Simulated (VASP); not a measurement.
**Geometry relaxation of NiO (part 3 of 3)**

Continued. System: NiO (Fm-3m, 4 atoms in the cell). Method: Kohn-Sham DFT of a periodic cell, PBE, VASP PAW PBE potentials, recommended, spin-polarised (VASP 6.6.1); cutoff 350 eV, 12×12×12 k-mesh, Gaussian smearing of 0.02 eV, collinear spins. The structure derives from an entry of the Crystallography Open Database.

Geometry of the input (Å; fractional positions):
```
0.0000  2.0859  2.0859
2.0859  0.0000  2.0859
4.1718  2.0859  -2.0859
Ni 0.0000  0.0000  0.0000
Ni 0.5000  0.0000  0.5000
O  0.7500  0.5000  0.2500
O  1.2500  0.5000  0.7500
```

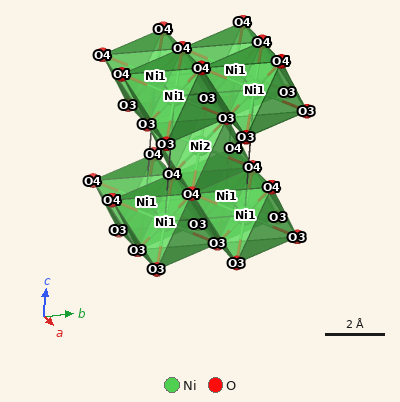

The geometry at step 5, counting from 0 (polyhedral view of the reduced cell, seen slightly off an axis; polyhedra are completed across the faces of the cell; atoms are numbered from 1 in the order of the input).

### Parts of OUTCAR, continued
```
 -----------------------------------------------------------------------------
  energy-cutoff  :      350.00
  volume of cell :       34.59
      direct lattice vectors                 reciprocal lattice vectors
    -0.000000000  2.055996734  2.055996734    -0.121390699  0.364991397  0.121390699
     2.055996734 -0.000000000  2.055996734     0.242781398 -0.243600698  0.243600698
     4.098209996  2.042213263 -2.042213263     0.122209999  0.122209999 -0.122209999

 POSITION                                       TOTAL-FORCE (eV/Angst)
 -----------------------------------------------------------------------------------
      2.05600     -0.00000      2.05600         0.000000     -0.000000      0.000000
      2.04910      2.04910      0.00689         0.000000      0.000000      0.000000
      2.05255      2.05255      2.05944         0.000000      0.000000     -0.000000
      4.10166      2.04566      0.01034        -0.000000      0.000000      0.000000
 -----------------------------------------------------------------------------------
    total drift:                                0.000000      0.000000     -0.000000

  FREE ENERGIE OF THE ION-ELECTRON SYSTEM (eV)
  ---------------------------------------------------
  free  energy   TOTEN  =       -23.6617547649 eV

  energy  without entropy=      -23.6617547649  energy(sigma->0) =      -23.66175476

--------------------------------------- Ionic step       10  -------------------------------------------

 number of electron      32.0000031 magnetization      -0.0000000

 number of electron      32.0000031 magnetization       0.0000000

 Free energy of the ion-electron system (eV)
  ---------------------------------------------------
  ext. energy  EPLUGINS =         0.00000000
  ---------------------------------------------------
  free energy    TOTEN  =       -23.66175656 eV

  energy without entropy =      -23.66175656  energy(sigma->0) =      -23.66175656

 E-fermi :   8.2803     XC(G=0): -12.9881

 val. band max:        8.1573936179   @ k =   0.0000  -0.1667   0.1667
 cond. band min:       9.0941012830   @ k =   0.2500   0.0000   0.2500
 fundamental gap:      0.9367076652
 Fermi energy:         8.2803024248

 spin component 1

 k-point     1 :       0.0000    0.0000    0.0000
  band No.  band energies     occupation
      1     -12.0729      1.00000
      2     -10.5131      1.00000
      3       0.1168      1.00000
      4       2.8162      1.00000
      5       2.8163      1.00000
      6       5.5957      1.00000
      7       5.5957      1.00000
      8       5.6391      1.00000
      9       6.1850      1.00000
     10       6.1850      1.00000
     11       6.2818      1.00000
     12       6.5327      1.00000
     13       6.5328      1.00000
     14       7.4936      1.00000
     15       7.4938      1.00000
     16       7.8193      1.00000
     17      10.3034      0.00000
     18      10.3038      0.00000
     19      10.6391      0.00000
     20      14.4079      0.00000

 k-point     2 :       0.0833    0.0000   -0.0000
  band No.  band energies     occupation
      1     -11.9913      1.00000
      2     -10.5028      1.00000
      3       0.2442      1.00000
      4       2.7748      1.00000
      5       2.8383      1.00000
      6       4.7977      1.00000
      7       5.2532      1.00000
      8       5.2760      1.00000
      9       6.2314      1.00000
     10       6.4492      1.00000
     11       6.4851      1.00000
     12       6.6145      1.00000
     13       6.9595      1.00000
     14       7.5203      1.00000
     15       7.5550      1.00000
     16       7.7993      1.00000
     17      10.0309      0.00000
     18      10.2516      0.00000
     19      11.1188      0.00000
     20      14.8744      0.00000

 k-point     3 :       0.1667    0.0000   -0.0000
  band No.  band energies     occupation
      1     -11.7677      1.00000
      2     -10.4686      1.00000
      3       0.6036      1.00000
      4       2.6385      1.00000
      5       2.9004      1.00000
      6       3.5980      1.00000
      7       4.6742      1.00000
      8       4.7517      1.00000
      9       6.2032      1.00000
     10       6.6181      1.00000
     11       6.7168      1.00000
     12       6.9042      1.00000
     13       7.2306      1.00000
     14       7.6385      1.00000
     15       7.6684      1.00000
     16       7.8468      1.00000
     17       9.5705      0.00000
     18      10.1217      0.00000
     19      12.2658      0.00000
     20      15.9711      0.00000

 k-point     4 :       0.2500    0.0000    0.0000
  band No.  band energies     occupation
      1     -11.4402      1.00000
      2     -10.4272      1.00000
      3       1.0951      1.00000
      4       2.3506      1.00000
      5       2.5399      1.00000
      6       2.9741      1.00000
      7       4.0735      1.00000
      8       4.2971      1.00000
      9       6.1662      1.00000
     10       6.7294      1.00000
     11       6.8815      1.00000
     12       7.1335      1.00000
     13       7.2743      1.00000
     14       7.6248      1.00000
     15       7.8382      1.00000
     16       7.8856      1.00000
     17       9.4393      0.00000
     18       9.9531      0.00000
     19      13.6202      0.00000
     20      17.2310      0.00000

 k-point     5 :       0.3333    0.0000    0.0000
  band No.  band energies     occupation
      1     -11.0716      1.00000
      2     -10.3915      1.00000
      3       1.5084      1.00000
      4       1.7049      1.00000
      5       2.1246      1.00000
      6       3.0435      1.00000
      7       3.5379      1.00000
      8       3.9542      1.00000
      9       6.1427      1.00000
     10       6.8007      1.00000
     11       7.0197      1.00000
     12       7.2277      1.00000
     13       7.3624      1.00000
     14       7.4982      1.00000
     15       7.9441      1.00000
     16       7.9858      1.00000
     17       9.5874      0.00000
     18       9.8053      0.00000
     19      14.8790      0.00000
     20      17.9123      0.00000

 [... the levels of 18 k-points are left out ...]

 k-point    24 :      -0.3333    0.1667    0.0000
  band No.  band energies     occupation
      1     -10.6300      1.00000
      2     -10.3957      1.00000
      3       1.3021      1.00000
      4       1.3873      1.00000
      5       2.3998      1.00000
      6       2.9715      1.00000
      7       3.1313      1.00000
      8       3.2274      1.00000
      9       6.4719      1.00000
     10       6.8445      1.00000
     11       6.9739      1.00000
     12       7.2000      1.00000
     13       7.3909      1.00000
     14       7.7225      1.00000
     15       7.8662      1.00000
     16       7.9500      1.00000
     17       9.6229      0.00000
     18       9.8724      0.00000
     19      16.5422      0.00000
     20      18.1037      0.00000

 [... further k-points ...]

 spin component 2

 k-point     1 :       0.0000    0.0000    0.0000
  band No.  band energies     occupation
      1     -12.0729      1.00000
      2     -10.5131      1.00000
      3       0.1168      1.00000
      4       2.8162      1.00000
      5       2.8163      1.00000
      6       5.5957      1.00000
      7       5.5957      1.00000
      8       5.6391      1.00000
      9       6.1850      1.00000
     10       6.1850      1.00000
     11       6.2818      1.00000
     12       6.5327      1.00000
     13       6.5328      1.00000
     14       7.4936      1.00000
     15       7.4938      1.00000
     16       7.8193      1.00000
     17      10.3034      0.00000
     18      10.3038      0.00000
     19      10.6391      0.00000
     20      14.4079      0.00000

 k-point     2 :       0.0833    0.0000   -0.0000
  band No.  band energies     occupation
      1     -11.9913      1.00000
      2     -10.5028      1.00000
      3       0.2442      1.00000
      4       2.7748      1.00000
      5       2.8383      1.00000
      6       4.7977      1.00000
      7       5.2532      1.00000
      8       5.2760      1.00000
      9       6.2314      1.00000
     10       6.4492      1.00000
     11       6.4851      1.00000
     12       6.6145      1.00000
     13       6.9595      1.00000
     14       7.5203      1.00000
     15       7.5550      1.00000
     16       7.7993      1.00000
     17      10.0309      0.00000
     18      10.2516      0.00000
     19      11.1188      0.00000
     20      14.8744      0.00000

 k-point     3 :       0.1667    0.0000   -0.0000
  band No.  band energies     occupation
      1     -11.7677      1.00000
      2     -10.4686      1.00000
      3       0.6036      1.00000
      4       2.6385      1.00000
      5       2.9004      1.00000
      6       3.5980      1.00000
      7       4.6742      1.00000
      8       4.7517      1.00000
      9       6.2032      1.00000
     10       6.6181      1.00000
     11       6.7168      1.00000
     12       6.9042      1.00000
     13       7.2306      1.00000
     14       7.6385      1.00000
     15       7.6684      1.00000
     16       7.8468      1.00000
     17       9.5705      0.00000
     18      10.1217      0.00000
     19      12.2658      0.00000
     20      15.9711      0.00000

 k-point     4 :       0.2500    0.0000    0.0000
  band No.  band energies     occupation
      1     -11.4402      1.00000
      2     -10.4272      1.00000
      3       1.0951      1.00000
      4       2.3506      1.00000
      5       2.5399      1.00000
      6       2.9741      1.00000
      7       4.0735      1.00000
      8       4.2971      1.00000
      9       6.1662      1.00000
     10       6.7294      1.00000
     11       6.8815      1.00000
     12       7.1335      1.00000
     13       7.2743      1.00000
     14       7.6248      1.00000
     15       7.8382      1.00000
     16       7.8856      1.00000
     17       9.4393      0.00000
     18       9.9531      0.00000
     19      13.6202      0.00000
     20      17.2310      0.00000

 k-point     5 :       0.3333    0.0000    0.0000
  band No.  band energies     occupation
      1     -11.0716      1.00000
      2     -10.3915      1.00000
      3       1.5084      1.00000
      4       1.7049      1.00000
      5       2.1246      1.00000
      6       3.0435      1.00000
      7       3.5379      1.00000
      8       3.9542      1.00000
      9       6.1427      1.00000
     10       6.8007      1.00000
     11       7.0197      1.00000
     12       7.2277      1.00000
     13       7.3624      1.00000
     14       7.4982      1.00000
     15       7.9441      1.00000
     16       7.9858      1.00000
     17       9.5874      0.00000
     18       9.8053      0.00000
     19      14.8790      0.00000
     20      17.9123      0.00000

 [... the levels of 18 k-points are left out ...]

 k-point    24 :      -0.3333    0.1667    0.0000
  band No.  band energies     occupation
      1     -10.6300      1.00000
      2     -10.3957      1.00000
      3       1.3021      1.00000
      4       1.3873      1.00000
      5       2.3998      1.00000
      6       2.9715      1.00000
      7       3.1313      1.00000
      8       3.2274      1.00000
      9       6.4719      1.00000
     10       6.8445      1.00000
     11       6.9739      1.00000
     12       7.2000      1.00000
     13       7.3909      1.00000
     14       7.7225      1.00000
     15       7.8662      1.00000
     16       7.9500      1.00000
     17       9.6229      0.00000
     18       9.8724      0.00000
     19      16.5422      0.00000
     20      18.1037      0.00000

 [... further k-points ...]

------------------------ aborting loop because EDIFF is reached ----------------------------------------

  FORCE on cell =-STRESS in cart. coord.  units (eV):
  Direction    XX          YY          ZZ          XY          YZ          ZX
  --------------------------------------------------------------------------------------
  -------------------------------------------------------------------------------------
  Total       -0.0004158     -0.0004158     -0.0004158     -0.0011547      0.0011547      0.0011547
  in kB       -0.0192643     -0.0192643     -0.0192643     -0.0534984      0.0534984      0.0534984
  external PRESSURE =      -0.0192643 kB  Pullay stress =       0.0000000 kB

 VOLUME and BASIS-vectors are now :
 -----------------------------------------------------------------------------
  energy-cutoff  :      350.00
  volume of cell :       34.58
      direct lattice vectors                 reciprocal lattice vectors
    -0.000000000  2.055832676  2.055832676    -0.121400488  0.365020421  0.121400488
     2.055832676 -0.000000000  2.055832676     0.242800976 -0.243619933  0.243619933
     4.097889820  2.042057144 -2.042057144     0.122219445  0.122219445 -0.122219445

 POSITION                                       TOTAL-FORCE (eV/Angst)
 -----------------------------------------------------------------------------------
      0.00000      0.00000      0.00000        -0.000000      0.000000      0.000000
      2.04894      2.04894      0.00689         0.000000      0.000000      0.000000
      2.05239      2.05239      2.05928        -0.000000      0.000000     -0.000000
      4.10133      2.04550      0.01033        -0.000000     -0.000000      0.000000
 -----------------------------------------------------------------------------------
    total drift:                                0.000000      0.000000     -0.000000

  FREE ENERGIE OF THE ION-ELECTRON SYSTEM (eV)
  ---------------------------------------------------
  free  energy   TOTEN  =       -23.6617565640 eV

  energy  without entropy=      -23.6617565640  energy(sigma->0) =      -23.66175656

 reached required accuracy - stopping structural energy minimisation

 total charge

# of ion       s       p       d       tot
------------------------------------------
    1        0.348   0.444   8.295   9.087
    2        0.348   0.444   8.295   9.087
    3        1.608   3.469   0.000   5.077
    4        1.608   3.469   0.000   5.077
--------------------------------------------------
tot          3.911   7.826  16.590  28.327

 magnetization (x)

# of ion       s       p       d       tot
------------------------------------------
    1       -0.011  -0.015   1.341   1.315
    2        0.011   0.015  -1.341  -1.315
    3        0.000   0.000   0.000   0.000
    4        0.000   0.000   0.000   0.000
--------------------------------------------------
tot          0.000  -0.000   0.000  -0.000
```

### CONTCAR
```
NiO
   1.00000000000000
    -0.0000000000000000    2.0558326761351999    2.0558326761351999
     2.0558326761351999   -0.0000000000000000    2.0558326761351999
     4.0978898197914670    2.0420571436562667   -2.0420571436562667
  Ni              O
     2     2
Direct
     0.0000000000000000    0.0000000000000000    0.0000000000000000
     0.5000000000000000    0.0000000000000000    0.5000000000000000
     0.7500000000000000    0.5000000000000000    0.2500000000000000
     0.2500000000000000    0.5000000000000000    0.7500000000000000

  0.00000000E+00  0.00000000E+00  0.00000000E+00
  0.00000000E+00  0.00000000E+00  0.00000000E+00
  0.00000000E+00  0.00000000E+00  0.00000000E+00
  0.00000000E+00  0.00000000E+00  0.00000000E+00
```

### Trajectory as extended XYZ (Å, eV, eV/Å), 10 frames, from step=0 to step=9
```
4
Lattice="0.0000 2.0859 2.0859 2.0859 0.0000 2.0859 4.1718 2.0859 -2.0859" Properties=species:S:1:pos:R:3:forces:R:3 step=0 energy=-23.58367
Ni    0.0000    0.0000    0.0000    0.0000   0.0000   0.0000
Ni    2.0859    2.0859    0.0000    0.0000   0.0000   0.0000
O     2.0859    2.0859    2.0859    0.0000   0.0000   0.0000
O     4.1718    2.0859    0.0000    0.0000   0.0000   0.0000
4
Lattice="0.0000 2.0077 2.0077 2.0077 -0.0000 2.0077 4.0092 2.0015 -2.0015" Properties=species:S:1:pos:R:3:forces:R:3 step=1 energy=-23.49944
Ni    4.0092    2.0015   -2.0015    0.0000   0.0000   0.0000
Ni    4.0123    2.0046    2.0108    0.0000   0.0000   0.0000
O     2.0061    2.0061    2.0092    0.0000   0.0000   0.0000
O     4.0107    2.0031    0.0046    0.0000   0.0000   0.0000
4
Lattice="0.0000 2.0536 2.0536 2.0536 -0.0000 2.0536 4.1047 2.0511 -2.0511" Properties=species:S:1:pos:R:3:forces:R:3 step=2 energy=-23.66149
Ni    0.0000    0.0000    0.0000    0.0000   0.0000   0.0000
Ni    2.0523    2.0523    0.0013    0.0000   0.0000   0.0000
O     2.0530    2.0530    2.0542    0.0000   0.0000   0.0000
O     4.1053    2.0517    0.0019    0.0000   0.0000   0.0000
4
Lattice="0.0000 2.0530 2.0530 2.0530 -0.0000 2.0530 4.1033 2.0504 -2.0504" Properties=species:S:1:pos:R:3:forces:R:3 step=3 energy=-23.66151
Ni    4.1033    2.0504   -2.0504    0.0000   0.0000   0.0000
Ni    4.1046    2.0517    2.0542    0.0000   0.0000   0.0000
O     2.0523    2.0523    2.0536    0.0000   0.0000   0.0000
O     4.1040    2.0510    0.0019    0.0000   0.0000   0.0000
4
Lattice="0.0000 2.0542 2.0542 2.0542 -0.0000 2.0542 4.1007 2.0465 -2.0465" Properties=species:S:1:pos:R:3:forces:R:3 step=4 energy=-23.66168
Ni    2.0542    0.0000    2.0542    0.0000   0.0000   0.0000
Ni    2.0504    2.0504    0.0039    0.0000   0.0000   0.0000
O     2.0523    2.0523    2.0562    0.0000   0.0000   0.0000
O     4.1027    2.0484    0.0058    0.0000   0.0000   0.0000
4
Lattice="-0.0000 2.0560 2.0560 2.0560 -0.0000 2.0560 4.0972 2.0412 -2.0412" Properties=species:S:1:pos:R:3:forces:R:3 step=5 energy=-23.66175
Ni    4.0972    2.0412   -2.0412    0.0000   0.0000   0.0000
Ni    2.0486    2.0486    0.0074    0.0000   0.0000   0.0000
O     2.0523    2.0523    2.0597    0.0000   0.0000   0.0000
O     4.1009    2.0449    0.0111    0.0000   0.0000   0.0000
4
Lattice="-0.0000 2.0558 2.0558 2.0558 -0.0000 2.0558 4.0976 2.0418 -2.0418" Properties=species:S:1:pos:R:3:forces:R:3 step=6 energy=-23.66176
Ni    0.0000    0.0000    0.0000    0.0000   0.0000   0.0000
Ni    2.0488    2.0488    0.0070    0.0000   0.0000   0.0000
O     2.0523    2.0523    2.0593    0.0000   0.0000   0.0000
O     4.1011    2.0453    0.0105    0.0000   0.0000   0.0000
4
Lattice="0.0000 2.0558 2.0558 2.0558 -0.0000 2.0558 4.0977 2.0420 -2.0420" Properties=species:S:1:pos:R:3:forces:R:3 step=7 energy=-23.66176
Ni    0.0000    0.0000    0.0000    0.0000   0.0000   0.0000
Ni    2.0489    2.0489    0.0069    0.0000   0.0000   0.0000
O     2.0523    2.0523    2.0592    0.0000   0.0000   0.0000
O     4.1012    2.0454    0.0103    0.0000   0.0000   0.0000
4
Lattice="-0.0000 2.0560 2.0560 2.0560 -0.0000 2.0560 4.0982 2.0422 -2.0422" Properties=species:S:1:pos:R:3:forces:R:3 step=8 energy=-23.66175
Ni    2.0560    0.0000    2.0560    0.0000   0.0000   0.0000
Ni    2.0491    2.0491    0.0069    0.0000   0.0000   0.0000
O     2.0526    2.0526    2.0594    0.0000   0.0000   0.0000
O     4.1017    2.0457    0.0103    0.0000   0.0000   0.0000
4
Lattice="-0.0000 2.0558 2.0558 2.0558 -0.0000 2.0558 4.0979 2.0421 -2.0421" Properties=species:S:1:pos:R:3:forces:R:3 step=9 energy=-23.66176
Ni    0.0000    0.0000    0.0000    0.0000   0.0000   0.0000
Ni    2.0489    2.0489    0.0069    0.0000   0.0000   0.0000
O     2.0524    2.0524    2.0593    0.0000   0.0000   0.0000
O     4.1013    2.0455    0.0103    0.0000   0.0000   0.0000
```

Run time: the PBE cell relaxation behind this (4 atoms in its input) took 6.4 min of wall time on one MPI rank of Intel Xeon 6975P-C (Granite Rapids). Launch command: `mpirun -np 1 vasp_std > vasp.out`. The host was shared, so the time is rough.

A closer look at the VASP input:

There is a fault in the input of the VASP run above. ENCUT = 350 eV lies below the default cutoff (ENMAX) of the O potential. An incomplete basis shows most in the stress, where it acts as a false pressure (Pulay stress), and so also in a relaxed cell. The usual choice for stresses is about 1.3 times the largest ENMAX.

The run was repeated with this line in the INCAR, and nothing else changed:

```
ENCUT = 520
```

|  | first run | second run |
| --- | --- | --- |
| relaxed volume per atom (Å³) | 8.65 | 9.20 |
| relaxed length of the first cell vector (Å) | 2.907 | 2.970 |
| relaxed length of the third cell vector (Å) | 5.013 | 5.114 |

With the change the relaxed volume per atom grows by 0.55 Å³ (6.4 %). As far as this setting goes, the second run's values are the better ones. The other settings and the input cell are as before, and weren't tested. The table's cell vectors are those of the input file, which needn't be the axes named or drawn above.

Both runs used VASP 6.6.1, the later one in a build with local bug fixes that don't change this comparison. The second took 7.7 min on one core of an Intel Xeon 6975P-C, on a shared host.
